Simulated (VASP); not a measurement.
# Geometry relaxation of C (part 3 of 4)

Continued. System: C (R-3m, 4 atoms in the cell). Method: Kohn-Sham DFT of a periodic cell, LDA, VASP PAW LDA potentials, recommended, no spin polarisation (VASP 6.6.1); cutoff 350 eV, 9×9×9 k-mesh, Gaussian smearing of 0.02 eV. The structure derives from a Materials Project entry.

Geometry of the input (Å; fractional positions):
```
1.2212  0.7051  6.6579
-1.2212  0.7051  6.6579
-0.0000  -1.4102  6.6579
C  0.9185  0.9185  0.9185
C  0.2518  0.2518  0.2518
C  0.7482  0.7482  0.7482
C  0.0815  0.0815  0.0815
```

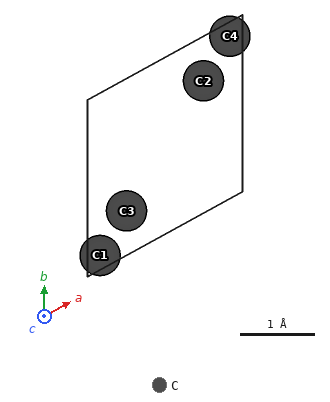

**Figure 1.** The geometry at step 11, counting from 0 (ball-and-stick view of the reduced cell, along the c axis; atoms are numbered from 1 in the order of the input).

Parts of OUTCAR, continued
```
  FORCE on cell =-STRESS in cart. coord.  units (eV):
  Direction    XX          YY          ZZ          XY          YZ          ZX
  --------------------------------------------------------------------------------------
  -------------------------------------------------------------------------------------
  Total        0.0033795      0.0033795      0.0095631     -0.0000000      0.0000000     -0.0000000
  in kB        0.1680848      0.1680848      0.4756329     -0.0000000      0.0000000     -0.0000000
  external PRESSURE =       0.2706008 kB  Pullay stress =       0.0000000 kB

 VOLUME and BASIS-vectors are now :
 -----------------------------------------------------------------------------
  energy-cutoff  :      350.00
  volume of cell :       32.21
      direct lattice vectors                 reciprocal lattice vectors
     1.219120381  0.703859479  6.256824214     0.410131770  0.236789688  0.053275164
    -1.219120381  0.703859479  6.256824214    -0.410131770  0.236789688  0.053275164
     0.000000000 -1.407718958  6.256824214     0.000000000 -0.473579377  0.053275164

 POSITION                                       TOTAL-FORCE (eV/Angst)
 -----------------------------------------------------------------------------------
      0.00000      0.00000     17.24274        -0.000000      0.000000     -0.001506
      0.00000      0.00000      4.72756         0.000000     -0.000000      0.001838
      0.00000      0.00000     14.04291        -0.000000      0.000000     -0.001838
      0.00000      0.00000      1.52773         0.000000     -0.000000      0.001506
 -----------------------------------------------------------------------------------
    total drift:                                0.000000      0.000000      0.000000

  FREE ENERGIE OF THE ION-ELECTRON SYSTEM (eV)
  ---------------------------------------------------
  free  energy   TOTEN  =       -40.5742948473 eV

  energy  without entropy=      -40.5742948473  energy(sigma->0) =      -40.57429485

--------------------------------------- Ionic step       28  -------------------------------------------

 number of electron      15.9999998 magnetization

------------------------ aborting loop because EDIFF is reached ----------------------------------------

  FORCE on cell =-STRESS in cart. coord.  units (eV):
  Direction    XX          YY          ZZ          XY          YZ          ZX
  --------------------------------------------------------------------------------------
  -------------------------------------------------------------------------------------
  Total        0.0009674      0.0009674      0.0128897      0.0000000      0.0000000      0.0000000
  in kB        0.0481152      0.0481152      0.6410621      0.0000000      0.0000000      0.0000000
  external PRESSURE =       0.2457641 kB  Pullay stress =       0.0000000 kB

 VOLUME and BASIS-vectors are now :
 -----------------------------------------------------------------------------
  energy-cutoff  :      350.00
  volume of cell :       32.21
      direct lattice vectors                 reciprocal lattice vectors
     1.219129826  0.703864932  6.256970828     0.410128593  0.236787854  0.053273915
    -1.219129826  0.703864932  6.256970828    -0.410128593  0.236787854  0.053273915
     0.000000000 -1.407729864  6.256970828     0.000000000 -0.473575708  0.053273915

 POSITION                                       TOTAL-FORCE (eV/Angst)
 -----------------------------------------------------------------------------------
      0.00000      0.00000     17.24312        -0.000000     -0.000000     -0.001058
      0.00000      0.00000      4.72768         0.000000      0.000000      0.001102
      0.00000      0.00000     14.04323        -0.000000      0.000000     -0.001102
      0.00000      0.00000      1.52779         0.000000      0.000000      0.001058
 -----------------------------------------------------------------------------------
    total drift:                                0.000000      0.000000     -0.000000

  FREE ENERGIE OF THE ION-ELECTRON SYSTEM (eV)
  ---------------------------------------------------
  free  energy   TOTEN  =       -40.5742952274 eV

  energy  without entropy=      -40.5742952274  energy(sigma->0) =      -40.57429523

--------------------------------------- Ionic step       29  -------------------------------------------

 number of electron      15.9999998 magnetization

 Free energy of the ion-electron system (eV)
  ---------------------------------------------------
  ext. energy  EPLUGINS =         0.00000000
  ---------------------------------------------------
  free energy    TOTEN  =       -40.57429574 eV

  energy without entropy =      -40.57429574  energy(sigma->0) =      -40.57429574

 E-fermi :   5.2537     XC(G=0): -11.2665

 val. band max:        5.1571907481   @ k =  -0.3333   0.3333   0.0000
 cond. band min:       5.6402791474   @ k =  -0.3333   0.3333   0.0000
 fundamental gap:      0.4830883993
 Fermi energy:         5.2537057415

 k-point     1 :       0.0000    0.0000    0.0000
  band No.  band energies     occupation
      1     -14.3853      2.00000
      2     -13.8499      2.00000
      3      -3.7348      2.00000
      4      -0.8699      2.00000
      5       2.4436      2.00000
      6       2.4436      2.00000
      7       2.4523      2.00000
      8       2.4523      2.00000
      9       9.8929      0.00000
     10      14.0029      0.00000
     11      14.0041      0.00000
     12      14.0077      0.00000

 k-point     2 :       0.1111    0.0000    0.0000
  band No.  band energies     occupation
      1     -14.0838      2.00000
      2     -13.5608      2.00000
      3      -3.3575      2.00000
      4      -0.5447      2.00000
      5       1.3259      2.00000
      6       1.3683      2.00000
      7       1.8462      2.00000
      8       1.8697      2.00000
      9      10.2632      0.00000
     10      14.0811      0.00000
     11      14.1182      0.00000
     12      15.2244      0.00000

 k-point     3 :       0.2222    0.0000    0.0000
  band No.  band energies     occupation
      1     -13.1849      2.00000
      2     -12.6982      2.00000
      3      -2.2421      2.00000
      4      -1.2603      2.00000
      5      -1.1452      2.00000
      6       0.4166      2.00000
      7       0.6558      2.00000
      8       0.6857      2.00000
      9      11.3732      0.00000
     10      13.3055      0.00000
     11      13.7556      0.00000
     12      14.0299      0.00000

 k-point     4 :       0.3333    0.0000    0.0000
  band No.  band energies     occupation
      1     -11.7097      2.00000
      2     -11.2798      2.00000
      3      -4.2499      2.00000
      4      -4.0577      2.00000
      5      -0.4576      2.00000
      6      -0.3885      2.00000
      7      -0.3641      2.00000
      8       1.9221      2.00000
      9       9.8595      0.00000
     10      11.0487      0.00000
     11      13.1210      0.00000
     12      13.5138      0.00000

 k-point     5 :       0.4444    0.0000    0.0000
  band No.  band energies     occupation
      1      -9.7216      2.00000
      2      -9.3628      2.00000
      3      -7.0802      2.00000
      4      -6.8172      2.00000
      5      -0.9650      2.00000
      6      -0.9422      2.00000
      7       1.6641      2.00000
      8       3.4838      2.00000
      9       6.8996      0.00000
     10       8.5277      0.00000
     11      13.2170      0.00000
     12      13.3098      0.00000

 [... the levels of 18 k-points are left out ...]

 k-point    24 :       0.4444    0.4444    0.0000
  band No.  band energies     occupation
      1      -9.6639      2.00000
      2      -9.4275      2.00000
      3      -7.0184      2.00000
      4      -6.8846      2.00000
      5      -1.0034      2.00000
      6      -0.9018      2.00000
      7       2.0300      2.00000
      8       3.0363      2.00000
      9       7.3470      0.00000
     10       7.9772      0.00000
     11      12.9373      0.00000
     12      13.6099      0.00000

 [... further k-points ...]

------------------------ aborting loop because EDIFF is reached ----------------------------------------

  FORCE on cell =-STRESS in cart. coord.  units (eV):
  Direction    XX          YY          ZZ          XY          YZ          ZX
  --------------------------------------------------------------------------------------
  -------------------------------------------------------------------------------------
  Total       -0.0062860     -0.0062860      0.0078683      0.0000000     -0.0000000      0.0000000
  in kB       -0.3125918     -0.3125918      0.3912768      0.0000000     -0.0000000      0.0000000
  external PRESSURE =      -0.0779689 kB  Pullay stress =       0.0000000 kB

 VOLUME and BASIS-vectors are now :
 -----------------------------------------------------------------------------
  energy-cutoff  :      350.00
  volume of cell :       32.22
      direct lattice vectors                 reciprocal lattice vectors
     1.219158162  0.703881292  6.257410671     0.410119060  0.236782350  0.053270171
    -1.219158162  0.703881292  6.257410671    -0.410119060  0.236782350  0.053270171
     0.000000000 -1.407762583  6.257410671     0.000000000 -0.473564701  0.053270171

 POSITION                                       TOTAL-FORCE (eV/Angst)
 -----------------------------------------------------------------------------------
      0.00000      0.00000     17.24426         0.000000     -0.000000      0.000750
      0.00000      0.00000      4.72805        -0.000000     -0.000000     -0.000608
      0.00000      0.00000     14.04419         0.000000     -0.000000      0.000608
      0.00000      0.00000      1.52797        -0.000000      0.000000     -0.000750
 -----------------------------------------------------------------------------------
    total drift:                               -0.000000     -0.000000      0.000000

  FREE ENERGIE OF THE ION-ELECTRON SYSTEM (eV)
  ---------------------------------------------------
  free  energy   TOTEN  =       -40.5742957405 eV

  energy  without entropy=      -40.5742957405  energy(sigma->0) =      -40.57429574

 reached required accuracy - stopping structural energy minimisation
```

CONTCAR
```
C
   1.00000000000000
     1.2191581620088880    0.7038812915735778    6.2574106707237842
    -1.2191581620088880    0.7038812915735778    6.2574106707237842
     0.0000000000000000   -1.4077625831471556    6.2574106707237842
  C
     4
Direct
     0.9186048238814130    0.9186048238814130    0.9186048238814130
     0.2518638557087000    0.2518638557087000    0.2518638557087000
     0.7481361442912998    0.7481361442912998    0.7481361442912998
     0.0813951761185870    0.0813951761185870    0.0813951761185870

  0.00000000E+00  0.00000000E+00  0.00000000E+00
  0.00000000E+00  0.00000000E+00  0.00000000E+00
  0.00000000E+00  0.00000000E+00  0.00000000E+00
  0.00000000E+00  0.00000000E+00  0.00000000E+00
```

Trajectory as extended XYZ (Å, eV, eV/Å), 29 frames, from step=0 to step=28
```
4
Lattice="1.2212 0.7051 6.6579 -1.2212 0.7051 6.6579 0.0000 -1.4102 6.6579" Properties=species:S:1:pos:R:3:forces:R:3 step=0 energy=-40.52514
C     0.0000    0.0000   18.3461    0.0000   0.0000  -0.0012
C     0.0000    0.0000    5.0293    0.0000   0.0000  -0.0038
C     0.0000    0.0000   14.9445    0.0000   0.0000   0.0038
C     0.0000    0.0000    1.6277    0.0000   0.0000   0.0012
4
Lattice="1.2117 0.6996 6.5343 -1.2117 0.6996 6.5343 0.0000 -1.3991 6.5343" Properties=species:S:1:pos:R:3:forces:R:3 step=1 energy=-40.54055
C     0.0000    0.0000   18.0055    0.0000   0.0000  -0.0014
C     0.0000    0.0000    4.9358    0.0000   0.0000  -0.0030
C     0.0000    0.0000   14.6672    0.0000   0.0000   0.0030
C     0.0000    0.0000    1.5975    0.0000   0.0000   0.0014
4
Lattice="1.2133 0.7005 6.5560 -1.2133 0.7005 6.5560 0.0000 -1.4010 6.5560" Properties=species:S:1:pos:R:3:forces:R:3 step=2 energy=-40.54128
C     0.0000    0.0000   18.0652    0.0000   0.0000  -0.0015
C     0.0000    0.0000    4.9522    0.0000   0.0000  -0.0032
C     0.0000    0.0000   14.7158    0.0000   0.0000   0.0032
C     0.0000    0.0000    1.6028    0.0000   0.0000   0.0015
4
Lattice="1.2146 0.7013 6.4871 -1.2146 0.7013 6.4871 0.0000 -1.4025 6.4871" Properties=species:S:1:pos:R:3:forces:R:3 step=3 energy=-40.55445
C     0.0000    0.0000   17.8752    0.0000   0.0000  -0.0004
C     0.0000    0.0000    4.9000    0.0000   0.0000  -0.0025
C     0.0000    0.0000   14.5612    0.0000   0.0000   0.0025
C     0.0000    0.0000    1.5860    0.0000   0.0000   0.0004
4
Lattice="1.2185 0.7035 6.2803 -1.2185 0.7035 6.2803 0.0000 -1.4070 6.2803" Properties=species:S:1:pos:R:3:forces:R:3 step=4 energy=-40.57406
C     0.0000    0.0000   17.3054    0.0000   0.0000   0.0056
C     0.0000    0.0000    4.7435    0.0000   0.0000  -0.0003
C     0.0000    0.0000   14.0974    0.0000   0.0000   0.0003
C     0.0000    0.0000    1.5356    0.0000   0.0000  -0.0056
4
Lattice="1.2189 0.7037 6.2557 -1.2189 0.7037 6.2557 0.0000 -1.4075 6.2557" Properties=species:S:1:pos:R:3:forces:R:3 step=5 energy=-40.57427
C     0.0000    0.0000   17.2375    0.0000   0.0000   0.0067
C     0.0000    0.0000    4.7249    0.0000   0.0000   0.0000
C     0.0000    0.0000   14.0421    0.0000   0.0000   0.0000
C     0.0000    0.0000    1.5296    0.0000   0.0000  -0.0067
4
Lattice="1.2188 0.7037 6.2617 -1.2188 0.7037 6.2617 0.0000 -1.4074 6.2617" Properties=species:S:1:pos:R:3:forces:R:3 step=6 energy=-40.57426
C     0.0000    0.0000   17.2540    0.0000   0.0000   0.0065
C     0.0000    0.0000    4.7294    0.0000   0.0000  -0.0001
C     0.0000    0.0000   14.0556    0.0000   0.0000   0.0001
C     0.0000    0.0000    1.5310    0.0000   0.0000  -0.0065
4
Lattice="1.2192 0.7039 6.2660 -1.2192 0.7039 6.2660 0.0000 -1.4078 6.2660" Properties=species:S:1:pos:R:3:forces:R:3 step=7 energy=-40.57427
C     0.0000    0.0000   17.2661    0.0000   0.0000   0.0040
C     0.0000    0.0000    4.7327    0.0000   0.0000   0.0020
C     0.0000    0.0000   14.0653    0.0000   0.0000  -0.0020
C     0.0000    0.0000    1.5320    0.0000   0.0000  -0.0040
4
Lattice="1.2190 0.7038 6.2642 -1.2190 0.7038 6.2642 0.0000 -1.4076 6.2642" Properties=species:S:1:pos:R:3:forces:R:3 step=8 energy=-40.57428
C     0.0000    0.0000   17.2610    0.0000   0.0000   0.0051
C     0.0000    0.0000    4.7313    0.0000   0.0000   0.0011
C     0.0000    0.0000   14.0612    0.0000   0.0000  -0.0011
C     0.0000    0.0000    1.5316    0.0000   0.0000  -0.0051
4
Lattice="1.2191 0.7038 6.2629 -1.2191 0.7038 6.2629 0.0000 -1.4077 6.2629" Properties=species:S:1:pos:R:3:forces:R:3 step=9 energy=-40.57428
C     0.0000    0.0000   17.2576    0.0000   0.0000   0.0042
C     0.0000    0.0000    4.7304    0.0000   0.0000   0.0020
C     0.0000    0.0000   14.0584    0.0000   0.0000  -0.0020
C     0.0000    0.0000    1.5312    0.0000   0.0000  -0.0042
4
Lattice="1.2192 0.7039 6.2607 -1.2192 0.7039 6.2607 0.0000 -1.4078 6.2607" Properties=species:S:1:pos:R:3:forces:R:3 step=10 energy=-40.57428
C     0.0000    0.0000   17.2515    0.0000   0.0000   0.0026
C     0.0000    0.0000    4.7287    0.0000   0.0000   0.0034
C     0.0000    0.0000   14.0533    0.0000   0.0000  -0.0034
C     0.0000    0.0000    1.5305    0.0000   0.0000  -0.0026
4
Lattice="1.2191 0.7039 6.2592 -1.2191 0.7039 6.2592 0.0000 -1.4077 6.2592" Properties=species:S:1:pos:R:3:forces:R:3 step=11 energy=-40.57429
C     0.0000    0.0000   17.2475    0.0000   0.0000   0.0019
C     0.0000    0.0000    4.7277    0.0000   0.0000   0.0039
C     0.0000    0.0000   14.0498    0.0000   0.0000  -0.0039
C     0.0000    0.0000    1.5300    0.0000   0.0000  -0.0019
4
Lattice="1.2191 0.7039 6.2583 -1.2191 0.7039 6.2583 0.0000 -1.4077 6.2583" Properties=species:S:1:pos:R:3:forces:R:3 step=12 energy=-40.57429
C     0.0000    0.0000   17.2452    0.0000   0.0000   0.0015
C     0.0000    0.0000    4.7271    0.0000   0.0000   0.0041
C     0.0000    0.0000   14.0478    0.0000   0.0000  -0.0041
C     0.0000    0.0000    1.5297    0.0000   0.0000  -0.0015
4
Lattice="1.2191 0.7039 6.2584 -1.2191 0.7039 6.2584 0.0000 -1.4077 6.2584" Properties=species:S:1:pos:R:3:forces:R:3 step=13 energy=-40.57429
C     0.0000    0.0000   17.2456    0.0000   0.0000   0.0015
C     0.0000    0.0000    4.7272    0.0000   0.0000   0.0040
C     0.0000    0.0000   14.0481    0.0000   0.0000  -0.0040
C     0.0000    0.0000    1.5298    0.0000   0.0000  -0.0015
4
Lattice="1.2191 0.7039 6.2588 -1.2191 0.7039 6.2588 0.0000 -1.4077 6.2588" Properties=species:S:1:pos:R:3:forces:R:3 step=14 energy=-40.57429
C     0.0000    0.0000   17.2465    0.0000   0.0000   0.0017
C     0.0000    0.0000    4.7274    0.0000   0.0000   0.0039
C     0.0000    0.0000   14.0490    0.0000   0.0000  -0.0039
C     0.0000    0.0000    1.5299    0.0000   0.0000  -0.0017
4
Lattice="1.2191 0.7039 6.2587 -1.2191 0.7039 6.2587 0.0000 -1.4077 6.2587" Properties=species:S:1:pos:R:3:forces:R:3 step=15 energy=-40.57429
C     0.0000    0.0000   17.2463    0.0000   0.0000   0.0017
C     0.0000    0.0000    4.7274    0.0000   0.0000   0.0040
C     0.0000    0.0000   14.0488    0.0000   0.0000  -0.0040
C     0.0000    0.0000    1.5299    0.0000   0.0000  -0.0017
4
Lattice="1.2191 0.7039 6.2586 -1.2191 0.7039 6.2586 0.0000 -1.4077 6.2586" Properties=species:S:1:pos:R:3:forces:R:3 step=16 energy=-40.57429
C     0.0000    0.0000   17.2459    0.0000   0.0000   0.0016
C     0.0000    0.0000    4.7273    0.0000   0.0000   0.0040
C     0.0000    0.0000   14.0485    0.0000   0.0000  -0.0040
C     0.0000    0.0000    1.5298    0.0000   0.0000  -0.0016
4
Lattice="1.2191 0.7039 6.2585 -1.2191 0.7039 6.2585 0.0000 -1.4077 6.2585" Properties=species:S:1:pos:R:3:forces:R:3 step=17 energy=-40.57429
C     0.0000    0.0000   17.2457    0.0000   0.0000   0.0016
C     0.0000    0.0000    4.7272    0.0000   0.0000   0.0040
C     0.0000    0.0000   14.0483    0.0000   0.0000  -0.0040
C     0.0000    0.0000    1.5298    0.0000   0.0000  -0.0016
4
Lattice="1.2191 0.7039 6.2582 -1.2191 0.7039 6.2582 0.0000 -1.4077 6.2582" Properties=species:S:1:pos:R:3:forces:R:3 step=18 energy=-40.57429
C     0.0000    0.0000   17.2450    0.0000   0.0000   0.0023
C     0.0000    0.0000    4.7271    0.0000   0.0000   0.0030
C     0.0000    0.0000   14.0476    0.0000   0.0000  -0.0030
C     0.0000    0.0000    1.5297    0.0000   0.0000  -0.0023
4
Lattice="1.2192 0.7039 6.2574 -1.2192 0.7039 6.2574 0.0000 -1.4078 6.2574" Properties=species:S:1:pos:R:3:forces:R:3 step=19 energy=-40.57429
C     0.0000    0.0000   17.2430    0.0000   0.0000   0.0043
C     0.0000    0.0000    4.7269    0.0000   0.0000   0.0002
C     0.0000    0.0000   14.0454    0.0000   0.0000  -0.0002
C     0.0000    0.0000    1.5293    0.0000   0.0000  -0.0043
4
Lattice="1.2191 0.7039 6.2573 -1.2191 0.7039 6.2573 0.0000 -1.4077 6.2573" Properties=species:S:1:pos:R:3:forces:R:3 step=20 energy=-40.57429
C     0.0000    0.0000   17.2429    0.0000   0.0000   0.0041
C     0.0000    0.0000    4.7269    0.0000   0.0000   0.0004
C     0.0000    0.0000   14.0451    0.0000   0.0000  -0.0004
C     0.0000    0.0000    1.5292    0.0000   0.0000  -0.0041
4
Lattice="1.2191 0.7038 6.2571 -1.2191 0.7038 6.2571 0.0000 -1.4077 6.2571" Properties=species:S:1:pos:R:3:forces:R:3 step=21 energy=-40.57429
C     0.0000    0.0000   17.2425    0.0000   0.0000   0.0030
C     0.0000    0.0000    4.7269    0.0000   0.0000   0.0004
C     0.0000    0.0000   14.0443    0.0000   0.0000  -0.0004
C     0.0000    0.0000    1.5288    0.0000   0.0000  -0.0030
4
Lattice="1.2190 0.7038 6.2566 -1.2190 0.7038 6.2566 0.0000 -1.4076 6.2566" Properties=species:S:1:pos:R:3:forces:R:3 step=22 energy=-40.57429
C     0.0000    0.0000   17.2417    0.0000   0.0000   0.0010
C     0.0000    0.0000    4.7270    0.0000   0.0000   0.0007
C     0.0000    0.0000   14.0427    0.0000   0.0000  -0.0007
C     0.0000    0.0000    1.5281    0.0000   0.0000  -0.0010
```

(Continued in part 4 of 4.)

The LDA cell relaxation behind this (4 atoms in its input) took 8.2 min on one MPI rank of Intel Xeon 6975P-C (Granite Rapids). Command: `mpirun -np 1 vasp_std > vasp.out`. The host was shared with other jobs, which can slow a run.

Checking the settings:

There is a fault in the input of the VASP run above. ENCUT = 350 eV lies below the default cutoff (ENMAX) of the C potential. An incomplete basis shows most in the stress, where it acts as a false pressure (Pulay stress), and so also in a relaxed cell. The usual choice for stresses is about 1.3 times the largest ENMAX.

So the calculation was run again with this line in the INCAR, and nothing else changed:

```
ENCUT = 520
```

|  | first run | second run |
| --- | --- | --- |
| relaxed volume per atom (Å³) | 8.05 | 8.77 |
| relaxed length of the first cell vector (Å) | 6.414 | 6.907 |
| gap on the k mesh (eV) | 0.48 | 0.31 |

With the change the relaxed volume per atom grows by 0.72 Å³ (8.9 %) and the gap falls by 0.17 eV. As far as this setting goes, the second run's values are the better ones. The other settings and the input cell are as before, and weren't tested. The table's cell vectors are those of the input file, which needn't be the axes named or drawn above.

Both runs used VASP 6.6.1, the later one in a build with local bug fixes that don't change this comparison. The second took 19 min on one core of an Intel Xeon 6975P-C, on a shared host.
